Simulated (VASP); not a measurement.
**TiO₂: workfunction calculation (part 2 of 2)**

The same run, continued: TiO₂ (slab, 12 atoms in the cell); Kohn-Sham DFT of a periodic cell, LDA, VASP PAW LDA potentials, recommended, no spin polarisation (VASP 6.6.1); cutoff 300 eV, 2×4×1 k-mesh, Gaussian smearing of 0.05 eV. The structure derives from an entry of the Crystallography Open Database.

Parts of OUTCAR, continued
```
 k-point     2 :       0.5000    0.0000    0.0000
  band No.  band energies     occupation
      1     -59.1008      2.00000
      2     -59.1008      2.00000
      3     -57.8596      2.00000
      4     -57.8596      2.00000
      5     -35.7562      2.00000
      6     -35.7562      2.00000
      7     -35.7524      2.00000
      8     -35.7524      2.00000
      9     -35.5810      2.00000
     10     -35.5810      2.00000
     11     -34.6348      2.00000
     12     -34.6348      2.00000
     13     -34.5248      2.00000
     14     -34.5248      2.00000
     15     -34.3053      2.00000
     16     -34.3053      2.00000
     17     -20.0216      2.00000
     18     -20.0216      2.00000
     19     -19.4985      2.00000
     20     -19.4985      2.00000
     21     -18.9927      2.00000
     22     -18.9927      2.00000
     23     -17.3145      2.00000
     24     -17.3145      2.00000
     25      -7.6486      2.00000
     26      -7.6486      2.00000
     27      -7.0272      2.00000
     28      -7.0272      2.00000
     29      -6.6222      2.00000
     30      -6.6222      2.00000
     31      -6.2780      2.00000
     32      -6.2780      2.00000
     33      -5.7097      2.00000
     34      -5.7097      2.00000
     35      -5.6901      2.00000
     36      -5.6901      2.00000
     37      -5.2200      2.00000
     38      -5.2200      2.00000
     39      -4.3856      2.00000
     40      -4.3856      2.00000
     41      -3.6477      2.00000
     42      -3.6477      2.00000
     43      -3.2022      2.00000
     44      -3.2022      2.00000
     45      -2.8194      2.00000
     46      -2.8194      2.00000
     47      -2.6691      2.00000
     48      -2.6691      2.00000
     49      -0.4739      0.00000
     50      -0.4739      0.00000
     51      -0.3101      0.00000
     52      -0.3101      0.00000
     53       0.4057      0.00000
     54       0.4057      0.00000
     55       0.5485      0.00000
     56       0.5485      0.00000
     57       1.0878      0.00000

 k-point     3 :       0.0000    0.2500    0.0000
  band No.  band energies     occupation
      1     -59.0790      2.00000
      2     -59.0789      2.00000
      3     -57.8375      2.00000
      4     -57.8375      2.00000
      5     -35.8207      2.00000
      6     -35.8205      2.00000
      7     -35.7391      2.00000
      8     -35.7375      2.00000
      9     -35.7020      2.00000
     10     -35.7008      2.00000
     11     -34.6120      2.00000
     12     -34.6110      2.00000
     13     -34.5495      2.00000
     14     -34.5493      2.00000
     15     -34.4699      2.00000
     16     -34.4694      2.00000
     17     -19.8933      2.00000
     18     -19.7038      2.00000
     19     -19.2081      2.00000
     20     -19.1526      2.00000
     21     -19.0590      2.00000
     22     -19.0261      2.00000
     23     -17.3507      2.00000
     24     -17.3480      2.00000
     25      -7.6060      2.00000
     26      -7.5907      2.00000
     27      -7.2788      2.00000
     28      -6.9516      2.00000
     29      -6.9066      2.00000
     30      -6.7035      2.00000
     31      -6.1864      2.00000
     32      -6.1345      2.00000
     33      -5.8689      2.00000
     34      -5.7004      2.00000
     35      -5.5641      2.00000
     36      -5.0526      2.00000
     37      -5.0030      2.00000
     38      -4.5568      2.00000
     39      -4.4349      2.00000
     40      -4.3995      2.00000
     41      -4.1388      2.00000
     42      -4.0904      2.00000
     43      -3.9597      2.00000
     44      -3.7122      2.00000
     45      -2.7882      2.00000
     46      -2.7597      2.00000
     47      -2.6880      2.00000
     48      -2.5431      2.00000
     49      -0.4975      0.00000
     50      -0.1793      0.00000
     51      -0.1519      0.00000
     52      -0.1142      0.00000
     53      -0.0846      0.00000
     54      -0.0410      0.00000
     55       0.5780      0.00000
     56       0.6991      0.00000
     57       1.1096      0.00000

 k-point     4 :       0.5000    0.2500    0.0000
  band No.  band energies     occupation
      1     -59.0790      2.00000
      2     -59.0790      2.00000
      3     -57.8375      2.00000
      4     -57.8375      2.00000
      5     -35.8224      2.00000
      6     -35.8224      2.00000
      7     -35.7383      2.00000
      8     -35.7383      2.00000
      9     -35.6984      2.00000
     10     -35.6984      2.00000
     11     -34.6136      2.00000
     12     -34.6136      2.00000
     13     -34.5491      2.00000
     14     -34.5491      2.00000
     15     -34.4697      2.00000
     16     -34.4697      2.00000
     17     -19.6007      2.00000
     18     -19.6007      2.00000
     19     -19.4417      2.00000
     20     -19.4417      2.00000
     21     -19.0092      2.00000
     22     -19.0092      2.00000
     23     -17.3509      2.00000
     24     -17.3509      2.00000
     25      -7.0739      2.00000
     26      -7.0739      2.00000
     27      -6.8914      2.00000
     28      -6.8914      2.00000
     29      -6.8474      2.00000
     30      -6.8474      2.00000
     31      -6.3305      2.00000
     32      -6.3305      2.00000
     33      -6.1010      2.00000
     34      -6.1010      2.00000
     35      -5.1958      2.00000
     36      -5.1958      2.00000
     37      -5.0645      2.00000
     38      -5.0645      2.00000
     39      -5.0029      2.00000
     40      -5.0029      2.00000
     41      -4.0818      2.00000
     42      -4.0818      2.00000
     43      -3.6413      2.00000
     44      -3.6413      2.00000
     45      -2.7457      2.00000
     46      -2.7457      2.00000
     47      -2.6658      2.00000
     48      -2.6658      2.00000
     49      -0.3537      0.00000
     50      -0.3537      0.00000
     51       0.0476      0.00000
     52       0.0476      0.00000
     53       0.2506      0.00000
     54       0.2506      0.00000
     55       0.5684      0.00000
     56       0.5684      0.00000
     57       1.2918      0.00000

 k-point     5 :       0.0000    0.5000    0.0000
  band No.  band energies     occupation
      1     -59.0570      2.00000
      2     -59.0569      2.00000
      3     -57.8154      2.00000
      4     -57.8152      2.00000
      5     -36.0510      2.00000
      6     -36.0509      2.00000
      7     -35.7212      2.00000
      8     -35.7198      2.00000
      9     -35.6429      2.00000
     10     -35.6422      2.00000
     11     -34.7832      2.00000
     12     -34.7830      2.00000
     13     -34.5977      2.00000
     14     -34.5965      2.00000
     15     -34.4144      2.00000
     16     -34.4134      2.00000
     17     -19.4739      2.00000
     18     -19.4231      2.00000
     19     -19.2747      2.00000
     20     -19.2139      2.00000
     21     -19.0789      2.00000
     22     -18.9680      2.00000
     23     -17.2279      2.00000
     24     -17.2255      2.00000
     25      -7.2764      2.00000
     26      -7.0830      2.00000
     27      -7.0709      2.00000
     28      -7.0456      2.00000
     29      -7.0328      2.00000
     30      -6.7062      2.00000
     31      -6.4511      2.00000
     32      -6.4319      2.00000
     33      -5.8888      2.00000
     34      -5.8316      2.00000
     35      -5.5215      2.00000
     36      -5.5192      2.00000
     37      -5.0878      2.00000
     38      -4.9424      2.00000
     39      -4.8151      2.00000
     40      -4.3142      2.00000
     41      -4.0683      2.00000
     42      -3.9613      2.00000
     43      -3.9038      2.00000
     44      -3.3504      2.00000
     45      -3.0675      2.00000
     46      -3.0661      2.00000
     47      -2.6737      2.00000
     48      -2.4309      2.00000
     49      -0.8709      0.00000
     50      -0.4326      0.00000
     51       0.1182      0.00000
     52       0.1699      0.00000
     53       0.1777      0.00000
     54       0.4661      0.00000
     55       0.6648      0.00000
     56       0.8572      0.00000
     57       1.0554      0.00000

 k-point     6 :       0.5000    0.5000    0.0000
  band No.  band energies     occupation
      1     -59.0569      2.00000
      2     -59.0569      2.00000
      3     -57.8153      2.00000
      4     -57.8153      2.00000
      5     -36.0537      2.00000
      6     -36.0537      2.00000
      7     -35.7206      2.00000
      8     -35.7206      2.00000
      9     -35.6432      2.00000
     10     -35.6432      2.00000
     11     -34.7825      2.00000
     12     -34.7825      2.00000
     13     -34.5930      2.00000
     14     -34.5930      2.00000
     15     -34.4139      2.00000
     16     -34.4139      2.00000
     17     -19.7126      2.00000
     18     -19.7126      2.00000
     19     -19.0231      2.00000
     20     -19.0231      2.00000
     21     -18.9635      2.00000
     22     -18.9635      2.00000
     23     -17.2250      2.00000
     24     -17.2250      2.00000
     25      -7.6824      2.00000
     26      -7.6824      2.00000
     27      -7.1012      2.00000
     28      -7.1012      2.00000
     29      -6.6505      2.00000
     30      -6.6505      2.00000
     31      -6.1541      2.00000
     32      -6.1541      2.00000
     33      -5.6794      2.00000
     34      -5.6794      2.00000
     35      -5.3885      2.00000
     36      -5.3885      2.00000
     37      -5.0054      2.00000
     38      -5.0054      2.00000
     39      -4.4560      2.00000
     40      -4.4560      2.00000
     41      -4.2754      2.00000
     42      -4.2754      2.00000
     43      -3.3800      2.00000
     44      -3.3800      2.00000
     45      -3.0369      2.00000
     46      -3.0369      2.00000
     47      -2.8243      2.00000
     48      -2.8243      2.00000
     49      -0.7089      0.00000
     50      -0.7089      0.00000
     51      -0.5475      0.00000
     52      -0.5475      0.00000
     53       0.1735      0.00000
     54       0.1735      0.00000
     55       1.1061      0.00000
     56       1.1061      0.00000
     57       1.4449      0.00000

------------------------ aborting loop because EDIFF is reached ----------------------------------------

  FORCE on cell =-STRESS in cart. coord.  units (eV):
  Direction    XX          YY          ZZ          XY          YZ          ZX
  --------------------------------------------------------------------------------------
  -------------------------------------------------------------------------------------
  Total      -39.2753132    -51.0287283    -49.4029414      0.0000000      0.0000000      0.0000000
  in kB     -207.6174384   -269.7484242   -261.1541781      0.0000000      0.0000000      0.0000000
  external PRESSURE =    -246.1733469 kB  Pullay stress =       0.0000000 kB

 VOLUME and BASIS-vectors are now :
 -----------------------------------------------------------------------------
  energy-cutoff  :      300.00
  volume of cell :      303.09
      direct lattice vectors                 reciprocal lattice vectors
     6.494351521  0.000000000  0.000000000     0.153979962  0.000000000  0.000000000
     0.000000000  2.957400000  0.000000000     0.000000000  0.338134848  0.000000000
     0.000000000  0.000000000 15.780492401     0.000000000  0.000000000  0.063369379

 POSITION                                       TOTAL-FORCE (eV/Angst)
 -----------------------------------------------------------------------------------
      0.00000      0.00000      5.00000        -0.000000      0.000000      2.856776
      3.24718      0.00000      8.24718        -0.000000      0.000000     -2.897381
      4.51383      1.47870      6.26666        -1.496419      0.000000     -0.747496
      0.00000      0.00000      7.53332        -0.000000      0.000000      2.897381
      1.98052      1.47870      6.26666         1.496419      0.000000     -0.747496
      1.26666      1.47870      9.51383        -1.496419      0.000000      0.747496
      3.24718      0.00000     10.78049        -0.000000      0.000000     -2.856776
      5.22769      1.47870      9.51383         1.496419      0.000000      0.747496
      3.24718      0.00000      6.26666        -0.000000      0.000000      3.775414
      0.00000      1.47870      6.26666        -0.000000      0.000000     -4.075074
      0.00000      0.00000      9.51383        -0.000000      0.000000     -3.775414
      3.24718      1.47870      9.51383        -0.000000      0.000000      4.075074
 -----------------------------------------------------------------------------------
    total drift:                                0.000000      0.000000     -0.000000

  FREE ENERGIE OF THE ION-ELECTRON SYSTEM (eV)
  ---------------------------------------------------
  free  energy   TOTEN  =      -114.7133129268 eV

  energy  without entropy=     -114.7133129268  energy(sigma->0) =     -114.71331293

 vacuum level on the upper side and lower side of the slab         5.064         5.064
```

CONTCAR
```
TiO2
   1.00000000000000
     6.4943515209999996    0.0000000000000000    0.0000000000000000
     0.0000000000000000    2.9573999999999998    0.0000000000000000
     0.0000000000000000    0.0000000000000000   15.7804924010000001
  O               Ti
     8     4
Direct
     0.0000000000000000    0.0000000000000000    0.3168468937999975
     0.5000000000000000    0.0000000000000000    0.5226184043999993
     0.6950399999999988    0.5000000000000000    0.3971142446999991
     0.0000000000000000    0.0000000000000000    0.4773815956000007
     0.3049600000000012    0.5000000000000000    0.3971142446999991
     0.1950399999999988    0.5000000000000000    0.6028857553000009
     0.5000000000000000    0.0000000000000000    0.6831531062000025
     0.8049600000000012    0.5000000000000000    0.6028857553000009
     0.5000000000000000    0.0000000000000000    0.3971142446999991
     0.0000000000000000    0.5000000000000000    0.3971142446999991
     0.0000000000000000    0.0000000000000000    0.6028857553000009
     0.5000000000000000    0.5000000000000000    0.6028857553000009

  0.00000000E+00  0.00000000E+00  0.00000000E+00
  0.00000000E+00  0.00000000E+00  0.00000000E+00
  0.00000000E+00  0.00000000E+00  0.00000000E+00
  0.00000000E+00  0.00000000E+00  0.00000000E+00
  0.00000000E+00  0.00000000E+00  0.00000000E+00
  0.00000000E+00  0.00000000E+00  0.00000000E+00
  0.00000000E+00  0.00000000E+00  0.00000000E+00
  0.00000000E+00  0.00000000E+00  0.00000000E+00
  0.00000000E+00  0.00000000E+00  0.00000000E+00
  0.00000000E+00  0.00000000E+00  0.00000000E+00
  0.00000000E+00  0.00000000E+00  0.00000000E+00
  0.00000000E+00  0.00000000E+00  0.00000000E+00
```

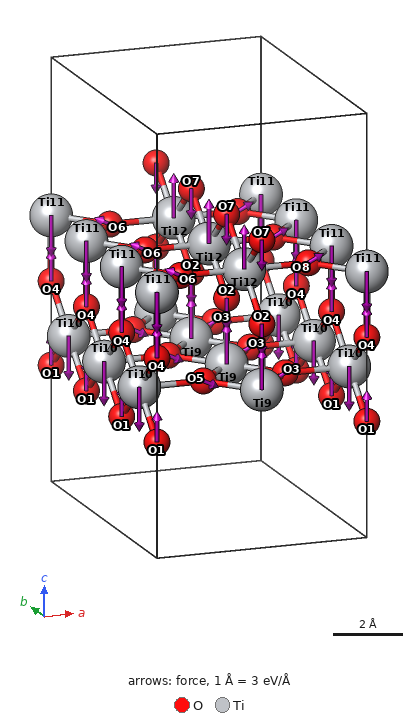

Fig. 1: Forces on the atoms as pink arrows (ball-and-stick view of the 1 × 3 repeat of the cell, with the vacuum cut short, seen slightly off an axis; atoms are numbered from 1 in the order of the input). The largest act on Ti10, Ti12 (4.08 eV/Å); Ti9, Ti11 (3.78 eV/Å); O2, O4 (2.90 eV/Å); O1, O7 (2.86 eV/Å), among others. The geometry is not a stationary point of this energy.

The run was set up as follows.

INCAR
```
ALGO = Normal
DIPOL = 0.5 0.5 0.500
EDIFF = 1E-6
ENCUT = 300
IDIPOL = 3
ISIF = 2
ISMEAR = 0
KPAR = 2
LASPH = True
LCHARG = True
LDIPOL = True
LREAL = False
LVACPOTAV = True
LVHAR = True
LWAVE = False
NELM = 80
PREC = Accurate
SIGMA = 0.05
```

KPOINTS
```
k-points
0
Gamma
  2 4 1
```

POSCAR
```
TiO2
1.0
    6.4943515210      0.0000000000      0.0000000000
    0.0000000000      2.9574000000      0.0000000000
    0.0000000000      0.0000000000     15.7804924010
O Ti
8 4
Direct
    0.0000000000      0.0000000000      0.3168468938
    0.5000000000      0.0000000000      0.5226184044
    0.6950400000      0.5000000000      0.3971142447
    0.0000000000      0.0000000000      0.4773815956
    0.3049600000      0.5000000000      0.3971142447
    0.1950400000      0.5000000000      0.6028857553
    0.5000000000      0.0000000000      0.6831531062
    0.8049600000      0.5000000000      0.6028857553
    0.5000000000      0.0000000000      0.3971142447
    1.0000000000      0.5000000000      0.3971142447
    0.0000000000      0.0000000000      0.6028857553
    0.5000000000      0.5000000000      0.6028857553
```

Launch command:
```bash
cat potpaw_LDA.64/O/POTCAR potpaw_LDA.64/Ti_sv/POTCAR > POTCAR
mpirun -np 2 vasp_std > vasp.out
```

Summary

| quantity | value |
| --- | --- |
| outcome | converged |
| electrons treated | 96 |
| free energy | −114.7133 eV |
| Fermi energy of the self-consistent step | −2.132 eV |
| gap on the k-point mesh | 1.50 eV |
| largest force (length of the vector) | 4.075 eV/Å |
| hardware | 2 threads of Intel Xeon @ 2.90GHz (Ice Lake), 64 GiB of memory available, shared host |
| wall time | 46 s (CPU time 85 s) |
| peak memory | 0.19 GiB |

Refining the calculation:

There is a fault in the input of the VASP run above. ENCUT = 300 eV lies below the default cutoff (ENMAX) of the O potential. An incomplete basis shows most in the stress, where it acts as a false pressure (Pulay stress), and so also in a relaxed cell. The usual choice for stresses is about 1.3 times the largest ENMAX.

The run was repeated with this line in the INCAR, and nothing else changed:

```
ENCUT = 520
```

|  | first run | second run |
| --- | --- | --- |
| pressure (GPa) | -24.62 | -4.83 |
| gap on the k mesh (eV) | 1.50 | 1.50 |
| largest force on an atom (eV/Å) | 4.075 | 4.055 |

With the change the pressure rises by 19.79 GPa. As far as this setting goes, the second run's values are the better ones. The other settings and the input cell are as before, and weren't tested.

Both runs used VASP 6.6.1, the later one in a build with local bug fixes that don't change this comparison. The second took 167 s on one core of an Intel Xeon 6975P-C, on a shared host.
